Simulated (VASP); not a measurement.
# Geometry relaxation of AlFe (part 4 of 4)

The same run, continued: AlFe (slab, 8 atoms in the cell); Kohn-Sham DFT of a periodic cell, PBE, VASP PAW PBE potentials, recommended, no spin polarisation (VASP 6.6.1); cutoff 230 eV, 14×10×1 k-mesh, methfessel-paxton of 0.1 eV. 

Geometry of the input (Å; fractional positions):
```
2.8189  0.0000  0.0000
0.0000  3.9865  0.0000
0.0000  0.0000  19.9797
Fe 0.0000  0.0000  0.3504
Fe 0.0000  0.5000  0.4501
Fe 0.0000  0.0000  0.5499
Fe 0.0000  0.5000  0.6496
Al 0.5000  0.5000  0.3504
Al 0.5000  0.0000  0.4501
Al 0.5000  0.5000  0.5499
Al 0.5000  0.0000  0.6496
```

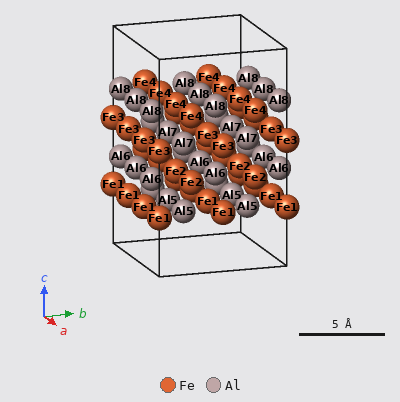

The geometry at step 7, counting from 0 (spheres-only view of the 3 × 2 repeat of the cell, with the vacuum cut short, seen slightly off an axis; atoms are numbered from 1 in the order of the input).

Parts of OUTCAR, continued:
```
 k-point     1 :       0.0000    0.0000    0.0000
  band No.  band energies     occupation
      1      -9.2727      2.00000
      2      -7.9107      2.00000
      3      -6.1813      2.00000
      4      -4.5161      2.00000
      5      -2.0520      2.00000
      6      -1.8399      2.00000
      7      -1.6276      2.00000
      8      -1.4850      2.00000
      9      -1.3317      2.00000
     10      -1.2383      2.00000
     11      -1.1979      2.00000
     12      -0.7738      2.00000
     13      -0.4101      2.00000
     14      -0.3411      2.00000
     15       0.1989      2.00000
     16       0.2013      2.00000
     17       0.2113      2.00000
     18       0.4060      2.00008
     19       0.4117      2.00011
     20       0.6368      2.00114
     21       0.6801      1.63513
     22       0.6920      1.47248
     23       0.7009      1.33697
     24       0.7078      1.22461
     25       0.8092     -0.01550
     26       0.8788     -0.04843
     27       2.3359     -0.00000

 k-point     2 :       0.0714    0.0000    0.0000
  band No.  band energies     occupation
      1      -9.1745      2.00000
      2      -7.8164      2.00000
      3      -6.0959      2.00000
      4      -4.4469      2.00000
      5      -1.9727      2.00000
      6      -1.8064      2.00000
      7      -1.6086      2.00000
      8      -1.4875      2.00000
      9      -1.3336      2.00000
     10      -1.2847      2.00000
     11      -1.1953      2.00000
     12      -0.8352      2.00000
     13      -0.4060      2.00000
     14      -0.3110      2.00000
     15       0.1173      2.00000
     16       0.1778      2.00000
     17       0.2296      2.00000
     18       0.3156      2.00000
     19       0.4147      2.00013
     20       0.5463      2.03287
     21       0.6752      1.69503
     22       0.6798      1.63950
     23       0.7223      0.98288
     24       0.8323     -0.06625
     25       0.8781     -0.04907
     26       1.0227     -0.00017
     27       2.4832     -0.00000

 k-point     3 :       0.1429    0.0000    0.0000
  band No.  band energies     occupation
      1      -8.8823      2.00000
      2      -7.5362      2.00000
      3      -5.8438      2.00000
      4      -4.2448      2.00000
      5      -1.7705      2.00000
      6      -1.7556      2.00000
      7      -1.6208      2.00000
      8      -1.5276      2.00000
      9      -1.4223      2.00000
     10      -1.3551      2.00000
     11      -1.0741      2.00000
     12      -0.8938      2.00000
     13      -0.3902      2.00000
     14      -0.2190      2.00000
     15      -0.1014      2.00000
     16      -0.0263      2.00000
     17       0.2535      2.00000
     18       0.3556      2.00000
     19       0.4234      2.00021
     20       0.4402      2.00052
     21       0.5041      2.00885
     22       0.7401      0.68649
     23       0.7476      0.57098
     24       0.8570     -0.06640
     25       1.0330     -0.00010
     26       1.5408     -0.00000
     27       2.8990      0.00000

 k-point     4 :       0.2143    0.0000    0.0000
  band No.  band energies     occupation
      1      -8.4026      2.00000
      2      -7.0785      2.00000
      3      -5.4386      2.00000
      4      -3.9275      2.00000
      5      -1.8353      2.00000
      6      -1.8084      2.00000
      7      -1.6794      2.00000
      8      -1.6121      2.00000
      9      -1.4207      2.00000
     10      -1.3553      2.00000
     11      -0.8923      2.00000
     12      -0.8074      2.00000
     13      -0.3131      2.00000
     14      -0.2927      2.00000
     15      -0.2165      2.00000
     16      -0.0660      2.00000
     17       0.2147      2.00000
     18       0.2661      2.00000
     19       0.2686      2.00000
     20       0.3680      2.00001
     21       0.4003      2.00006
     22       0.7837      0.13842
     23       0.8059     -0.00203
     24       1.1331     -0.00000
     25       1.3422     -0.00000
     26       2.1869     -0.00000
     27       3.5143      0.00000

 k-point     5 :       0.2857    0.0000    0.0000
  band No.  band energies     occupation
      1      -7.7467      2.00000
      2      -6.4582      2.00000
      3      -4.9056      2.00000
      4      -3.5273      2.00000
      5      -2.0993      2.00000
      6      -2.0775      2.00000
      7      -1.9655      2.00000
      8      -1.7585      2.00000
      9      -1.5453      2.00000
     10      -1.2323      2.00000
     11      -0.7507      2.00000
     12      -0.6805      2.00000
     13      -0.4367      2.00000
     14      -0.3823      2.00000
     15      -0.0298      2.00000
     16       0.0201      2.00000
     17       0.1191      2.00000
     18       0.1731      2.00000
     19       0.2309      2.00000
     20       0.3826      2.00002
     21       0.4079      2.00009
     22       0.8265     -0.05953
     23       1.0527     -0.00003
     24       1.1979     -0.00000
     25       1.9657     -0.00000
     26       2.9160      0.00000
     27       3.2182      0.00000

 [... the levels of 18 k-points are left out ...]

 k-point    24 :       0.5000    0.2000    0.0000
  band No.  band energies     occupation
      1      -4.8926      2.00000
      2      -4.4200      2.00000
      3      -4.0889      2.00000
      4      -3.3118      2.00000
      5      -3.2219      2.00000
      6      -2.8062      2.00000
      7      -2.3621      2.00000
      8      -2.2168      2.00000
      9      -1.9045      2.00000
     10      -1.1252      2.00000
     11      -0.7437      2.00000
     12      -0.7027      2.00000
     13      -0.5624      2.00000
     14      -0.5344      2.00000
     15      -0.2379      2.00000
     16      -0.0678      2.00000
     17       0.0240      2.00000
     18       0.3625      2.00000
     19       0.5203      2.01550
     20       0.7411      0.67177
     21       1.0477     -0.00004
     22       1.0789     -0.00001
     23       1.4496     -0.00000
     24       2.0378     -0.00000
     25       2.0966     -0.00000
     26       2.1374     -0.00000
     27       2.2629     -0.00000

 [... further k-points ...]

------------------------ aborting loop because EDIFF is reached ----------------------------------------

 vacuum level on the upper side and lower side of the slab       (xc-potential included)        -0.328        -0.318

  FORCE on cell =-STRESS in cart. coord.  units (eV):
  Direction    XX          YY          ZZ          XY          YZ          ZX
  --------------------------------------------------------------------------------------
  -------------------------------------------------------------------------------------
  Total       -8.0776174     -5.9069041     -7.5468611      0.0000000      0.0000000      0.0000000
  in kB      -57.6426387    -42.1522241    -53.8551118      0.0000000      0.0000000      0.0000000
  external PRESSURE =     -51.2166582 kB  Pullay stress =       0.0000000 kB

 VOLUME and BASIS-vectors are now :
 -----------------------------------------------------------------------------
  energy-cutoff  :      230.00
  volume of cell :      224.52
      direct lattice vectors                 reciprocal lattice vectors
     2.818860000  0.000000000  0.000000000     0.354753340  0.000000000  0.000000000
     0.000000000  3.986470030  0.000000000     0.000000000  0.250848493  0.000000000
     0.000000000  0.000000000 19.979655660     0.000000000  0.000000000  0.050050913

 POSITION                                       TOTAL-FORCE (eV/Angst)
 -----------------------------------------------------------------------------------
      0.00000      0.00000      6.97947         0.000000      0.000000      0.002235
      0.00000      1.99324      8.94225         0.000000      0.000000      0.003193
      0.00000      0.00000     11.03751         0.000000      0.000000     -0.003193
      0.00000      1.99324     13.00019         0.000000      0.000000     -0.002235
      1.40943      1.99324      6.83242         0.000000      0.000000     -0.003692
      1.40943      0.00000      9.00599         0.000000      0.000000     -0.006305
      1.40943      1.99324     10.97377         0.000000      0.000000      0.006305
      1.40943      0.00000     13.14724         0.000000      0.000000      0.003692
 -----------------------------------------------------------------------------------
    total drift:                                0.000000     -0.000000     -0.058805

  FREE ENERGIE OF THE ION-ELECTRON SYSTEM (eV)
  ---------------------------------------------------
  free  energy   TOTEN  =       -46.7855666965 eV

  energy  without entropy=      -46.7792419869  energy(sigma->0) =      -46.78345846

 reached required accuracy - stopping structural energy minimisation

 vacuum level on the upper side and lower side of the slab         5.109         5.120
```

CONTCAR:
```
AlFe
   1.00000000000000
     2.8188599999999999    0.0000000000000000    0.0000000000000000
     0.0000000000000000    3.9864700300000000    0.0000000000000000
     0.0000000000000000    0.0000000000000000   19.9796556599999988
  Fe              Al
     4     4
Direct
     0.0000000000000000    0.0000000000000000    0.3493287581939221
     0.0000000000000000    0.5000000000000000    0.4475677145626837
     0.0000000000000000    0.0000000000000000    0.5524372554373154
     0.0000000000000000    0.5000000000000000    0.6506712418060779
     0.5000000000000000    0.5000000000000000    0.3419686195824492
     0.5000000000000000    0.0000000000000000    0.4507578778195491
     0.5000000000000000    0.5000000000000000    0.5492470921804500
     0.5000000000000000    0.0000000000000000    0.6580313804175508

  0.00000000E+00  0.00000000E+00  0.00000000E+00
  0.00000000E+00  0.00000000E+00  0.00000000E+00
  0.00000000E+00  0.00000000E+00  0.00000000E+00
  0.00000000E+00  0.00000000E+00  0.00000000E+00
  0.00000000E+00  0.00000000E+00  0.00000000E+00
  0.00000000E+00  0.00000000E+00  0.00000000E+00
  0.00000000E+00  0.00000000E+00  0.00000000E+00
  0.00000000E+00  0.00000000E+00  0.00000000E+00
```

Trajectory as extended XYZ (Å, eV, eV/Å), 12 of the 14 frames kept, from step=0 to step=13:
```
8
Lattice="2.8189 0.0000 0.0000 0.0000 3.9865 0.0000 0.0000 0.0000 19.9797" Properties=species:S:1:pos:R:3:forces:R:3 step=0 energy=-46.69932
Fe    0.0000    0.0000    7.0000    0.0000   0.0000  -0.2198
Fe    0.0000    1.9932    8.9933    0.0000   0.0000   0.1402
Fe    0.0000    0.0000   10.9865    0.0000   0.0000  -0.1402
Fe    0.0000    1.9932   12.9797    0.0000   0.0000   0.2198
Al    1.4094    1.9932    7.0000    0.0000   0.0000  -0.5659
Al    1.4094    0.0000    8.9933    0.0000   0.0000   0.0590
Al    1.4094    1.9932   10.9865    0.0000   0.0000  -0.0590
Al    1.4094    0.0000   12.9797    0.0000   0.0000   0.5659
8
Lattice="2.8189 0.0000 0.0000 0.0000 3.9865 0.0000 0.0000 0.0000 19.9797" Properties=species:S:1:pos:R:3:forces:R:3 step=1 energy=-46.72907
Fe    0.0000    0.0000    6.9894    0.0000   0.0000  -0.1197
Fe    0.0000    1.9932    9.0000    0.0000   0.0000  -0.0916
Fe    0.0000    0.0000   10.9797    0.0000   0.0000   0.0916
Fe    0.0000    1.9932   12.9903    0.0000   0.0000   0.1197
Al    1.4094    1.9932    6.9727    0.0000   0.0000  -0.3881
Al    1.4094    0.0000    8.9961    0.0000   0.0000  -0.0896
Al    1.4094    1.9932   10.9837    0.0000   0.0000   0.0896
Al    1.4094    0.0000   13.0070    0.0000   0.0000   0.3881
8
Lattice="2.8189 0.0000 0.0000 0.0000 3.9865 0.0000 0.0000 0.0000 19.9797" Properties=species:S:1:pos:R:3:forces:R:3 step=2 energy=-46.74567
Fe    0.0000    0.0000    6.9724    0.0000   0.0000   0.0365
Fe    0.0000    1.9932    9.0109    0.0000   0.0000  -0.4329
Fe    0.0000    0.0000   10.9689    0.0000   0.0000   0.4329
Fe    0.0000    1.9932   13.0073    0.0000   0.0000  -0.0365
Al    1.4094    1.9932    6.9288    0.0000   0.0000  -0.1418
Al    1.4094    0.0000    9.0007    0.0000   0.0000  -0.3227
Al    1.4094    1.9932   10.9791    0.0000   0.0000   0.3227
Al    1.4094    0.0000   13.0508    0.0000   0.0000   0.1418
8
Lattice="2.8189 0.0000 0.0000 0.0000 3.9865 0.0000 0.0000 0.0000 19.9797" Properties=species:S:1:pos:R:3:forces:R:3 step=4 energy=-46.77869
Fe    0.0000    0.0000    6.9559    0.0000   0.0000  -0.0121
Fe    0.0000    1.9932    8.9743    0.0000   0.0000  -0.0666
Fe    0.0000    0.0000   11.0054    0.0000   0.0000   0.0666
Fe    0.0000    1.9932   13.0238    0.0000   0.0000   0.0121
Al    1.4094    1.9932    6.8594    0.0000   0.0000  -0.0075
Al    1.4094    0.0000    8.9692    0.0000   0.0000   0.1314
Al    1.4094    1.9932   11.0106    0.0000   0.0000  -0.1314
Al    1.4094    0.0000   13.1203    0.0000   0.0000   0.0075
8
Lattice="2.8189 0.0000 0.0000 0.0000 3.9865 0.0000 0.0000 0.0000 19.9797" Properties=species:S:1:pos:R:3:forces:R:3 step=5 energy=-46.77872
Fe    0.0000    0.0000    6.9564    0.0000   0.0000  -0.0108
Fe    0.0000    1.9932    8.9754    0.0000   0.0000  -0.0759
Fe    0.0000    0.0000   11.0044    0.0000   0.0000   0.0759
Fe    0.0000    1.9932   13.0233    0.0000   0.0000   0.0108
Al    1.4094    1.9932    6.8614    0.0000   0.0000  -0.0110
Al    1.4094    0.0000    8.9701    0.0000   0.0000   0.1195
Al    1.4094    1.9932   11.0097    0.0000   0.0000  -0.1195
Al    1.4094    0.0000   13.1183    0.0000   0.0000   0.0110
8
Lattice="2.8189 0.0000 0.0000 0.0000 3.9865 0.0000 0.0000 0.0000 19.9797" Properties=species:S:1:pos:R:3:forces:R:3 step=6 energy=-46.78071
Fe    0.0000    0.0000    6.9551    0.0000   0.0000   0.0207
Fe    0.0000    1.9932    8.9695    0.0000   0.0000  -0.0564
Fe    0.0000    0.0000   11.0102    0.0000   0.0000   0.0564
Fe    0.0000    1.9932   13.0246    0.0000   0.0000  -0.0207
Al    1.4094    1.9932    6.8580    0.0000   0.0000  -0.0135
Al    1.4094    0.0000    8.9757    0.0000   0.0000   0.0829
Al    1.4094    1.9932   11.0041    0.0000   0.0000  -0.0829
Al    1.4094    0.0000   13.1217    0.0000   0.0000   0.0135
8
Lattice="2.8189 0.0000 0.0000 0.0000 3.9865 0.0000 0.0000 0.0000 19.9797" Properties=species:S:1:pos:R:3:forces:R:3 step=7 energy=-46.78248
Fe    0.0000    0.0000    6.9515    0.0000   0.0000   0.1063
Fe    0.0000    1.9932    8.9531    0.0000   0.0000   0.0000
Fe    0.0000    0.0000   11.0267    0.0000   0.0000   0.0000
Fe    0.0000    1.9932   13.0282    0.0000   0.0000  -0.1063
Al    1.4094    1.9932    6.8484    0.0000   0.0000  -0.0222
Al    1.4094    0.0000    8.9916    0.0000   0.0000  -0.0218
Al    1.4094    1.9932   10.9881    0.0000   0.0000   0.0218
Al    1.4094    0.0000   13.1313    0.0000   0.0000   0.0222
8
Lattice="2.8189 0.0000 0.0000 0.0000 3.9865 0.0000 0.0000 0.0000 19.9797" Properties=species:S:1:pos:R:3:forces:R:3 step=8 energy=-46.78258
Fe    0.0000    0.0000    6.9521    0.0000   0.0000   0.0910
Fe    0.0000    1.9932    8.9561    0.0000   0.0000  -0.0105
Fe    0.0000    0.0000   11.0237    0.0000   0.0000   0.0105
Fe    0.0000    1.9932   13.0275    0.0000   0.0000  -0.0910
Al    1.4094    1.9932    6.8501    0.0000   0.0000  -0.0205
Al    1.4094    0.0000    8.9887    0.0000   0.0000  -0.0024
Al    1.4094    1.9932   10.9911    0.0000   0.0000   0.0024
Al    1.4094    0.0000   13.1295    0.0000   0.0000   0.0205
8
Lattice="2.8189 0.0000 0.0000 0.0000 3.9865 0.0000 0.0000 0.0000 19.9797" Properties=species:S:1:pos:R:3:forces:R:3 step=9 energy=-46.78385
Fe    0.0000    0.0000    6.9590    0.0000   0.0000   0.0648
Fe    0.0000    1.9932    8.9514    0.0000   0.0000   0.0124
Fe    0.0000    0.0000   11.0284    0.0000   0.0000  -0.0124
Fe    0.0000    1.9932   13.0207    0.0000   0.0000  -0.0648
Al    1.4094    1.9932    6.8462    0.0000   0.0000  -0.0225
Al    1.4094    0.0000    8.9922    0.0000   0.0000   0.0127
Al    1.4094    1.9932   10.9876    0.0000   0.0000  -0.0127
Al    1.4094    0.0000   13.1335    0.0000   0.0000   0.0225
8
Lattice="2.8189 0.0000 0.0000 0.0000 3.9865 0.0000 0.0000 0.0000 19.9797" Properties=species:S:1:pos:R:3:forces:R:3 step=11 energy=-46.78505
Fe    0.0000    0.0000    6.9745    0.0000   0.0000   0.0036
Fe    0.0000    1.9932    8.9407    0.0000   0.0000   0.0623
Fe    0.0000    0.0000   11.0391    0.0000   0.0000  -0.0623
Fe    0.0000    1.9932   13.0051    0.0000   0.0000  -0.0036
Al    1.4094    1.9932    6.8372    0.0000   0.0000  -0.0271
Al    1.4094    0.0000    9.0001    0.0000   0.0000   0.0461
Al    1.4094    1.9932   10.9797    0.0000   0.0000  -0.0461
Al    1.4094    0.0000   13.1425    0.0000   0.0000   0.0271
8
Lattice="2.8189 0.0000 0.0000 0.0000 3.9865 0.0000 0.0000 0.0000 19.9797" Properties=species:S:1:pos:R:3:forces:R:3 step=12 energy=-46.78543
Fe    0.0000    0.0000    6.9820    0.0000   0.0000   0.0009
Fe    0.0000    1.9932    8.9430    0.0000   0.0000  -0.0274
Fe    0.0000    0.0000   11.0367    0.0000   0.0000   0.0274
Fe    0.0000    1.9932   12.9977    0.0000   0.0000  -0.0009
Al    1.4094    1.9932    6.8300    0.0000   0.0000   0.0082
Al    1.4094    0.0000    9.0090    0.0000   0.0000  -0.0337
Al    1.4094    1.9932   10.9707    0.0000   0.0000   0.0337
Al    1.4094    0.0000   13.1497    0.0000   0.0000  -0.0082
8
Lattice="2.8189 0.0000 0.0000 0.0000 3.9865 0.0000 0.0000 0.0000 19.9797" Properties=species:S:1:pos:R:3:forces:R:3 step=13 energy=-46.78557
Fe    0.0000    0.0000    6.9795    0.0000   0.0000   0.0022
Fe    0.0000    1.9932    8.9422    0.0000   0.0000   0.0032
Fe    0.0000    0.0000   11.0375    0.0000   0.0000  -0.0032
Fe    0.0000    1.9932   13.0002    0.0000   0.0000  -0.0022
Al    1.4094    1.9932    6.8324    0.0000   0.0000  -0.0037
Al    1.4094    0.0000    9.0060    0.0000   0.0000  -0.0063
Al    1.4094    1.9932   10.9738    0.0000   0.0000   0.0063
Al    1.4094    0.0000   13.1472    0.0000   0.0000   0.0037
```

Key numbers:

| quantity | value |
| --- | --- |
| outcome | converged |
| electrons treated | 44 |
| free energy | −46.7856 eV |
| Fermi energy | 0.721 eV |
| gap on the k-point mesh | none (metallic) |
| final volume | 224.52 Å³ |
| largest force (length of the vector) at the end | 0.006 eV/Å |
| hardware | 2 threads of AMD EPYC (Zen 3), 64 GiB of memory available, shared host |
| wall time | 9.9 min (CPU time 20 min) |
| peak memory | 0.19 GiB |

Remarks:

The run has no spin polarisation, so a magnetic state may lie lower.

A closer look at the VASP input:

A setting needs another look in the VASP run above. ENCUT = 230 eV lies below the default cutoff (ENMAX) of the Fe potential. An incomplete basis shows most in the stress, where it acts as a false pressure (Pulay stress), and so also in a relaxed cell. The usual choice for stresses is about 1.3 times the largest ENMAX.

The run was repeated with this line in the INCAR, and nothing else changed:

```
ENCUT = 360
```

|  | first run | second run |
| --- | --- | --- |
| pressure (GPa) | -5.12 | -0.03 |

With the change the pressure rises by 5.09 GPa. As far as this setting goes, the second run's values are the better ones. The other settings and the input cell are as before, and weren't tested.

Both runs used VASP 6.6.1, the later one in a build with local bug fixes that don't change this comparison. The second took 21 min on one core of an Intel Xeon 6975P-C, on a shared host.

The run was launched with:

```sh
cat potpaw_PBE.64/Fe/POTCAR potpaw_PBE.64/Al/POTCAR > POTCAR
mpirun -np 2 vasp_std > vasp.out
```
